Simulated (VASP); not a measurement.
## Run report: LiPd, geometry relaxation (part 3 of 3)

LiPd (slab, 6 atoms in the cell); Kohn-Sham DFT of a periodic cell, PBE with ULG, VASP PAW PBE potentials, minimal, release 54, no spin polarisation (VASP 6.6.1); cutoff 500 eV, 11×11×1 k-mesh, fermi-dirac of 0.02 eV. The structure derives from an entry of the Crystallography Open Database. It belongs to a series of runs on one base structure; here: the (0 0 1) slab of LiPd, cut from the database cell, not relaxed.

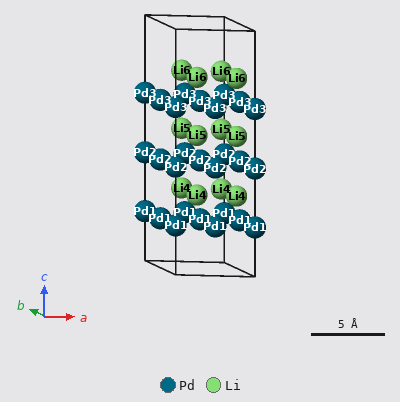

*The geometry at step 5, counting from 0 (spheres-only view of the 2 × 2 repeat of the cell, with the vacuum cut short, seen slightly off an axis; atoms are numbered from 1 in the order of the input).*

Parts of OUTCAR, continued
```
  FORCE on cell =-STRESS in cart. coord.  units (eV):
  Direction    XX          YY          ZZ          XY          YZ          ZX
  --------------------------------------------------------------------------------------
  -------------------------------------------------------------------------------------
  Total       0.62043     0.62043     0.12620     0.00000     0.00000     0.00000
  in kB       5.90873     5.90873     1.20187     0.00000     0.00000     0.00000
  external pressure =        4.34 kB  Pullay stress =        0.00 kB

 VOLUME and BASIS-vectors are now :
 -----------------------------------------------------------------------------
  energy-cutoff  :      500.00
  volume of cell :      168.23
      direct lattice vectors                 reciprocal lattice vectors
     2.766999007  0.000000000  0.000000000     0.361402370  0.208655756  0.000000000
    -1.383499504  2.396291433  0.000000000     0.000000000  0.417311512  0.000000000
     0.000000000  0.000000000 25.372500000     0.000000000  0.000000000  0.039412750

 POSITION                                       TOTAL-FORCE (eV/Angst)
 -----------------------------------------------------------------------------------
      0.00000      0.00000      7.50013         0.000000      0.000000     -0.006064
      2.76700      0.00000     11.66788        -0.000000      0.000000     -0.002272
      0.00000      0.00000     15.85488         0.000000      0.000000      0.019307
      1.38350      0.79876      9.52693        -0.000000      0.000000     -0.005999
      1.38350      0.79876     13.73698         0.000000     -0.000000     -0.009119
      1.38350      0.79876     17.83069         0.000000      0.000000      0.004147
 -----------------------------------------------------------------------------------
    total drift:                               -0.000000      0.000000      0.000612

  FREE ENERGIE OF THE ION-ELECTRON SYSTEM (eV)
  ---------------------------------------------------
  free  energy   TOTEN  =       -22.9754634112 eV

  energy  without entropy=      -22.9710689697  energy(sigma->0) =      -22.97326619

--------------------------------------- Ionic step       10  -------------------------------------------

 number of electron      32.9999988 magnetization

 dipolmoment           0.000000      0.000000     -0.051446 electrons x Angstroem

 Free energy of the ion-electron system (eV)
  ---------------------------------------------------
  ext. energy  EPLUGINS =         0.00000000
  ---------------------------------------------------
  free energy    TOTEN  =       -22.91995962 eV

  energy without entropy =      -22.91553931  energy(sigma->0) =      -22.91774947

 E-fermi :   0.7502     XC(G=0):  -5.9760

 val. band max:        0.7315952714   @ k =   0.4545   0.0000   0.0000
 cond. band min:       0.7550413554   @ k =   0.3636   0.0000   0.0000
 fundamental gap:      0.0234460840
 Fermi energy:         0.7502206036

 k-point     1 :       0.0000    0.0000    0.0000
  band No.  band energies     occupation
      1      -5.0096      2.00000
      2      -4.7683      2.00000
      3      -4.2667      2.00000
      4      -2.9708      2.00000
      5      -2.5643      2.00000
      6      -1.7861      2.00000
      7      -1.7584      2.00000
      8      -1.7584      2.00000
      9      -1.6871      2.00000
     10      -1.6871      2.00000
     11      -1.5061      2.00000
     12      -1.5061      2.00000
     13      -0.9253      2.00000
     14      -0.3387      2.00000
     15      -0.3387      2.00000
     16      -0.2158      2.00000
     17      -0.2158      2.00000
     18       0.2216      2.00000
     19       0.2216      2.00000
     20       0.2683      2.00000

 k-point     2 :       0.0909    0.0000    0.0000
  band No.  band energies     occupation
      1      -4.7546      2.00000
      2      -4.5039      2.00000
      3      -4.0022      2.00000
      4      -2.8888      2.00000
      5      -2.4944      2.00000
      6      -1.8727      2.00000
      7      -1.8066      2.00000
      8      -1.7987      2.00000
      9      -1.6144      2.00000
     10      -1.5911      2.00000
     11      -1.5204      2.00000
     12      -1.3398      2.00000
     13      -1.1287      2.00000
     14      -0.7528      2.00000
     15      -0.3817      2.00000
     16      -0.2575      2.00000
     17      -0.2301      2.00000
     18      -0.1926      2.00000
     19       0.1820      2.00000
     20       0.7855      0.29279

 k-point     3 :       0.1818    0.0000    0.0000
  band No.  band energies     occupation
      1      -4.0881      2.00000
      2      -3.8259      2.00000
      3      -3.3564      2.00000
      4      -2.6943      2.00000
      5      -2.3481      2.00000
      6      -2.0698      2.00000
      7      -2.0355      2.00000
      8      -1.9562      2.00000
      9      -1.7464      2.00000
     10      -1.5168      2.00000
     11      -1.2079      2.00000
     12      -1.1193      2.00000
     13      -1.0504      2.00000
     14      -0.8717      2.00000
     15      -0.7911      2.00000
     16      -0.4955      2.00000
     17      -0.3676      2.00000
     18       0.0774      2.00000
     19       0.2016      2.00000
     20       1.5589      0.00000

 k-point     4 :       0.2727    0.0000    0.0000
  band No.  band energies     occupation
      1      -3.5428      2.00000
      2      -3.3862      2.00000
      3      -3.0708      2.00000
      4      -2.6007      2.00000
      5      -2.4552      2.00000
      6      -2.3649      2.00000
      7      -1.8787      2.00000
      8      -1.5937      2.00000
      9      -1.5402      2.00000
     10      -1.4297      2.00000
     11      -1.1385      2.00000
     12      -0.6514      2.00000
     13      -0.6422      2.00000
     14      -0.5096      2.00000
     15      -0.4388      2.00000
     16      -0.3745      2.00000
     17      -0.2032      2.00000
     18      -0.0524      2.00000
     19       0.9036      0.00093
     20       2.4273      0.00000

 k-point     5 :       0.3636    0.0000    0.0000
  band No.  band energies     occupation
      1      -3.6342      2.00000
      2      -3.5315      2.00000
      3      -3.2790      2.00000
      4      -2.9008      2.00000
      5      -2.7097      2.00000
      6      -2.2168      2.00000
      7      -2.0213      2.00000
      8      -1.5010      2.00000
      9      -0.7725      2.00000
     10      -0.7466      2.00000
     11      -0.6350      2.00000
     12      -0.1967      2.00000
     13      -0.1794      2.00000
     14       0.0846      2.00000
     15       0.2642      2.00000
     16       0.3253      2.00000
     17       0.4980      1.99999
     18       0.7550      0.88006
     19       1.7868      0.00000
     20       3.3328      0.00000

 [... the levels of 10 k-points are left out ...]

 k-point    16 :       0.3636    0.2727    0.0000
  band No.  band energies     occupation
      1      -2.5668      2.00000
      2      -2.4465      2.00000
      3      -2.3669      2.00000
      4      -2.3209      2.00000
      5      -2.0953      2.00000
      6      -1.9741      2.00000
      7      -1.9040      2.00000
      8      -1.7621      2.00000
      9      -1.6105      2.00000
     10      -1.5568      2.00000
     11      -1.4787      2.00000
     12      -1.2596      2.00000
     13      -1.1845      2.00000
     14      -1.1473      2.00000
     15      -0.4493      2.00000
     16       3.5426      0.00000
     17       3.8061      0.00000
     18       4.2031      0.00000
     19       4.7769      0.00000
     20       5.1242      0.00000

------------------------ aborting loop because EDIFF is reached ----------------------------------------

 vacuum level on the upper side and lower side of the slab       (xc-potential included)        -0.878         0.505

  ULGs method for vdW energy calculation

  Number of pair interactions contributing to vdW energy:   63711

  Edisp (eV):   -0.05557

  FORCE on cell =-STRESS in cart. coord.  units (eV):
  Direction    XX          YY          ZZ          XY          YZ          ZX
  --------------------------------------------------------------------------------------
  -------------------------------------------------------------------------------------
  Total       0.61661     0.61661     0.10738     0.00000     0.00000    -0.00000
  in kB       5.87231     5.87231     1.02262     0.00000     0.00000    -0.00000
  external pressure =        4.26 kB  Pullay stress =        0.00 kB

 VOLUME and BASIS-vectors are now :
 -----------------------------------------------------------------------------
  energy-cutoff  :      500.00
  volume of cell :      168.23
      direct lattice vectors                 reciprocal lattice vectors
     2.766999007  0.000000000  0.000000000     0.361402370  0.208655756  0.000000000
    -1.383499504  2.396291433  0.000000000     0.000000000  0.417311512  0.000000000
     0.000000000  0.000000000 25.372500000     0.000000000  0.000000000  0.039412750

 POSITION                                       TOTAL-FORCE (eV/Angst)
 -----------------------------------------------------------------------------------
     -1.38350      2.39629      7.49780         0.000000     -0.000000     -0.004445
     -0.00000      0.00000     11.66843        -0.000000     -0.000000     -0.007090
     -1.38350      2.39629     15.85756        -0.000000     -0.000000      0.009847
      1.38350      0.79876      9.52549        -0.000000      0.000000     -0.005104
      1.38350      0.79876     13.73661        -0.000000     -0.000000     -0.001618
      1.38350      0.79876     17.83160        -0.000000     -0.000000      0.008409
 -----------------------------------------------------------------------------------
    total drift:                               -0.000000      0.000000      0.000915

  FREE ENERGIE OF THE ION-ELECTRON SYSTEM (eV)
  ---------------------------------------------------
  free  energy   TOTEN  =       -22.9755276862 eV

  energy  without entropy=      -22.9711073773  energy(sigma->0) =      -22.97331753

 reached required accuracy - stopping structural energy minimisation

 vacuum level on the upper side and lower side of the slab         4.285         5.701
```

CONTCAR
```
LiPd
   1.00000000000000
     2.7669990073999999    0.0000000000000000    0.0000000000000000
    -1.3834995037000000    2.3962914327000000    0.0000000000000000
     0.0000000000000000    0.0000000000000000   25.3724999999999987
  Pd              Li
     3     3
Direct
     0.0000000000000000    1.0000000000000000    0.2955090559146491
     0.0000000000000000    0.0000000000000000    0.4598847534157414
     0.0000000000000000    1.0000000000000000    0.6249901426009324
     0.6666666667000030    0.3333333333999988    0.3754257997959379
     0.6666666667000030    0.3333333333999988    0.5413977571737630
     0.6666666667000030    0.3333333333999988    0.7027924910989761

  0.00000000E+00  0.00000000E+00  0.00000000E+00
  0.00000000E+00  0.00000000E+00  0.00000000E+00
  0.00000000E+00  0.00000000E+00  0.00000000E+00
  0.00000000E+00  0.00000000E+00  0.00000000E+00
  0.00000000E+00  0.00000000E+00  0.00000000E+00
  0.00000000E+00  0.00000000E+00  0.00000000E+00
```

Trajectory as extended XYZ (Å, eV, eV/Å), 10 frames, from step=0 to step=9
```
6
Lattice="2.7670 0.0000 0.0000 -1.3835 2.3963 0.0000 0.0000 0.0000 25.3725" Properties=species:S:1:pos:R:3:forces:R:3 step=0 energy=-22.95383
Pd    0.0000    0.0000    7.5000    0.0000   0.0000   0.0978
Pd    0.0000    0.0000   11.6490    0.0000   0.0000   0.1245
Pd    0.0000    0.0000   15.7980    0.0000   0.0000   0.3309
Li    1.3835    0.7988    9.5745    0.0000   0.0000  -0.2477
Li    1.3835    0.7988   13.7235    0.0000   0.0000  -0.0795
Li    1.3835    0.7988   17.8725    0.0000   0.0000  -0.2260
6
Lattice="2.7670 0.0000 0.0000 -1.3835 2.3963 0.0000 0.0000 0.0000 25.3725" Properties=species:S:1:pos:R:3:forces:R:3 step=1 energy=-22.96422
Pd    1.3835    2.3963    7.5047    0.0000   0.0000   0.0623
Pd   -1.3835    2.3963   11.6550    0.0000   0.0000   0.0715
Pd   -1.3835    2.3963   15.8140    0.0000   0.0000   0.2366
Li    1.3835    0.7988    9.5625    0.0000   0.0000  -0.1744
Li    1.3835    0.7988   13.7197    0.0000   0.0000  -0.0244
Li    1.3835    0.7988   17.8616    0.0000   0.0000  -0.1716
6
Lattice="2.7670 0.0000 0.0000 -1.3835 2.3963 0.0000 0.0000 0.0000 25.3725" Properties=species:S:1:pos:R:3:forces:R:3 step=2 energy=-22.97383
Pd    0.0000    0.0000    7.5157    0.0000   0.0000  -0.0288
Pd    0.0000    0.0000   11.6690    0.0000   0.0000  -0.0476
Pd    0.0000    0.0000   15.8511    0.0000   0.0000   0.0064
Li    1.3835    0.7988    9.5347    0.0000   0.0000  -0.0027
Li    1.3835    0.7988   13.7107    0.0000   0.0000   0.0998
Li    1.3835    0.7988   17.8362    0.0000   0.0000  -0.0271
6
Lattice="2.7670 0.0000 0.0000 -1.3835 2.3963 0.0000 0.0000 0.0000 25.3725" Properties=species:S:1:pos:R:3:forces:R:3 step=3 energy=-22.97385
Pd    0.0000    0.0000    7.5152    0.0000   0.0000  -0.0245
Pd    0.0000    0.0000   11.6684    0.0000   0.0000  -0.0429
Pd    0.0000    0.0000   15.8496    0.0000   0.0000   0.0158
Li    1.3835    0.7988    9.5359    0.0000   0.0000  -0.0103
Li    1.3835    0.7988   13.7111    0.0000   0.0000   0.0944
Li    1.3835    0.7988   17.8373    0.0000   0.0000  -0.0325
6
Lattice="2.7670 0.0000 0.0000 -1.3835 2.3963 0.0000 0.0000 0.0000 25.3725" Properties=species:S:1:pos:R:3:forces:R:3 step=4 energy=-22.97459
Pd    1.3835    2.3963    7.5139    0.0000   0.0000  -0.0265
Pd    1.3835    2.3963   11.6659    0.0000   0.0000  -0.0207
Pd   -1.3835    2.3963   15.8518    0.0000   0.0000   0.0092
Li    1.3835    0.7988    9.5343    0.0000   0.0000  -0.0097
Li    1.3835    0.7988   13.7174    0.0000   0.0000   0.0652
Li    1.3835    0.7988   17.8342    0.0000   0.0000  -0.0175
6
Lattice="2.7670 0.0000 0.0000 -1.3835 2.3963 0.0000 0.0000 0.0000 25.3725" Properties=species:S:1:pos:R:3:forces:R:3 step=5 energy=-22.97499
Pd    0.0000    0.0000    7.5099    0.0000   0.0000  -0.0309
Pd    0.0000    0.0000   11.6584    0.0000   0.0000   0.0459
Pd    0.0000    0.0000   15.8585    0.0000   0.0000  -0.0160
Li    1.3835    0.7988    9.5297    0.0000   0.0000  -0.0089
Li    1.3835    0.7988   13.7357    0.0000   0.0000  -0.0199
Li    1.3835    0.7988   17.8253    0.0000   0.0000   0.0299
6
Lattice="2.7670 0.0000 0.0000 -1.3835 2.3963 0.0000 0.0000 0.0000 25.3725" Properties=species:S:1:pos:R:3:forces:R:3 step=6 energy=-22.97514
Pd    0.0000    0.0000    7.5113    0.0000   0.0000  -0.0292
Pd    0.0000    0.0000   11.6610    0.0000   0.0000   0.0243
Pd    0.0000    0.0000   15.8562    0.0000   0.0000  -0.0079
Li    1.3835    0.7988    9.5313    0.0000   0.0000  -0.0093
Li    1.3835    0.7988   13.7294    0.0000   0.0000   0.0097
Li    1.3835    0.7988   17.8284    0.0000   0.0000   0.0124
6
Lattice="2.7670 0.0000 0.0000 -1.3835 2.3963 0.0000 0.0000 0.0000 25.3725" Properties=species:S:1:pos:R:3:forces:R:3 step=7 energy=-22.97529
Pd    1.3835    2.3963    7.5082    0.0000   0.0000  -0.0230
Pd    0.0000    0.0000   11.6629    0.0000   0.0000   0.0169
Pd   -1.3835    2.3963   15.8558    0.0000   0.0000  -0.0004
Li    1.3835    0.7988    9.5301    0.0000   0.0000  -0.0083
Li    1.3835    0.7988   13.7315    0.0000   0.0000   0.0048
Li    1.3835    0.7988   17.8290    0.0000   0.0000   0.0100
6
Lattice="2.7670 0.0000 0.0000 -1.3835 2.3963 0.0000 0.0000 0.0000 25.3725" Properties=species:S:1:pos:R:3:forces:R:3 step=8 energy=-22.97546
Pd    0.0000    0.0000    7.5001    0.0000   0.0000  -0.0061
Pd    2.7670    0.0000   11.6679    0.0000   0.0000  -0.0023
Pd    0.0000    0.0000   15.8549    0.0000   0.0000   0.0193
Li    1.3835    0.7988    9.5269    0.0000   0.0000  -0.0060
Li    1.3835    0.7988   13.7370    0.0000   0.0000  -0.0091
Li    1.3835    0.7988   17.8307    0.0000   0.0000   0.0041
6
Lattice="2.7670 0.0000 0.0000 -1.3835 2.3963 0.0000 0.0000 0.0000 25.3725" Properties=species:S:1:pos:R:3:forces:R:3 step=9 energy=-22.97553
Pd   -1.3835    2.3963    7.4978    0.0000   0.0000  -0.0044
Pd    0.0000    0.0000   11.6684    0.0000   0.0000  -0.0071
Pd   -1.3835    2.3963   15.8576    0.0000   0.0000   0.0098
Li    1.3835    0.7988    9.5255    0.0000   0.0000  -0.0051
Li    1.3835    0.7988   13.7366    0.0000   0.0000  -0.0016
Li    1.3835    0.7988   17.8316    0.0000   0.0000   0.0084
```

The run was set up as follows.

INCAR
```
SYSTEM = LiPd
PREC     = Accurate       ! precision mode
ENCUT    = 500            ! plane-wave cutoff, eV
EDIFF    = 1E-6           ! SCF threshold, eV
ISMEAR   = -1             ! smearing method
SIGMA    = 0.02           ! smearing width, eV
LREAL    = .FALSE.        ! projectors in reciprocal space
LASPH    = .TRUE.         ! aspherical terms in the spheres
NELM     = 60             ! most SCF steps
ALGO     = Normal         ! electronic algorithm
ISIF     = 2              ! what is computed and relaxed
LWAVE    = .FALSE.        ! write WAVECAR
LCHARG   = .FALSE.        ! write CHGCAR
LDIPOL   = .TRUE.       
IDIPOL   = 3            
DIPOL    = 0.5 0.5 0.500
GGA      = PE             ! functional
IVDW     = 3              ! dispersion correction
IBRION   = 2              ! ionic algorithm
NSW      = 60             ! ionic steps
EDIFFG   = -0.01          ! ionic threshold
```

KPOINTS
```
Automatic mesh
0
G
  11 11 1
  0 0 0
```

POSCAR
```
LiPd
1.0
    2.7669990074      0.0000000000      0.0000000000
   -1.3834995037      2.3962914327      0.0000000000
    0.0000000000      0.0000000000     25.3725000000
Pd Li
3 3
Direct
    0.0000000000      0.0000000000      0.2955956252
    0.0000000000      0.0000000000      0.4591191250
    0.0000000000      0.0000000000      0.6226426249
    0.6666666667      0.3333333334      0.3773573751
    0.6666666667      0.3333333334      0.5408808750
    0.6666666667      0.3333333334      0.7044043748
```

Run as:
```bash
cat potpaw_PBE.54/Pd/POTCAR potpaw_PBE.54/Li/POTCAR > POTCAR
mpirun -np 1 vasp_std > vasp.out
```

Summary

```json
{"quantity": "outcome", "value": "converged"}
{"quantity": "electrons treated", "value": "33"}
{"quantity": "free energy", "value": "−22.9755 eV"}
{"quantity": "dispersion energy", "value": "−0.0556 eV"}
{"quantity": "Fermi energy", "value": "0.750 eV"}
{"quantity": "gap on the k-point mesh", "value": "none (metallic)"}
{"quantity": "final volume", "value": "168.23 Å³"}
{"quantity": "largest force (length of the vector) at the end", "value": "0.010 eV/Å"}
{"quantity": "hardware", "value": "1 thread of Intel Xeon @ 2.90GHz (Ice Lake), 128 GiB of memory available, shared host"}
{"quantity": "wall time", "value": "9.1 min"}
{"quantity": "peak memory", "value": "0.29 GiB"}
```

In VASP's log, the TOTEN of an electronic step leaves out the dispersion correction, which the final TOTEN includes.

Checking the settings:

The output of the VASP run above holds a warning:

```
Your highest band is occupied at some k-points! Unless you are
performing a calculation for an insulator or semiconductor, without
unoccupied bands, you have included TOO FEW BANDS!! Please increase
the parameter NBANDS in file INCAR to ensure that the highest band
is unoccupied at all k-points. It is always recommended to include
a few unoccupied bands to accelerate the convergence of
molecular-dynamics runs (even for insulators or semiconductors),
since the presence of unoccupied bands improves wavefunction
prediction and helps to suppress 'band-crossings'.
```

With 20 bands the highest one wasn't always empty. A run without an empty band can't tell whether further states should be occupied, and if they should, its results are off.

The run was repeated with this line in the INCAR, all else as before:

```
NBANDS = 28
```

The warning no longer appears.

|  | first run | second run |
| --- | --- | --- |
| energy per atom, σ → 0 (eV) | -3.8289 | -3.8289 |
| pressure (GPa) | 0.43 | 0.42 |

Here the values hardly move, which could only be known by checking.

Both runs used VASP 6.6.1, the later one in a build with local bug fixes. The second took 198 s on one core of an Intel Xeon 6975P-C, on a shared host.
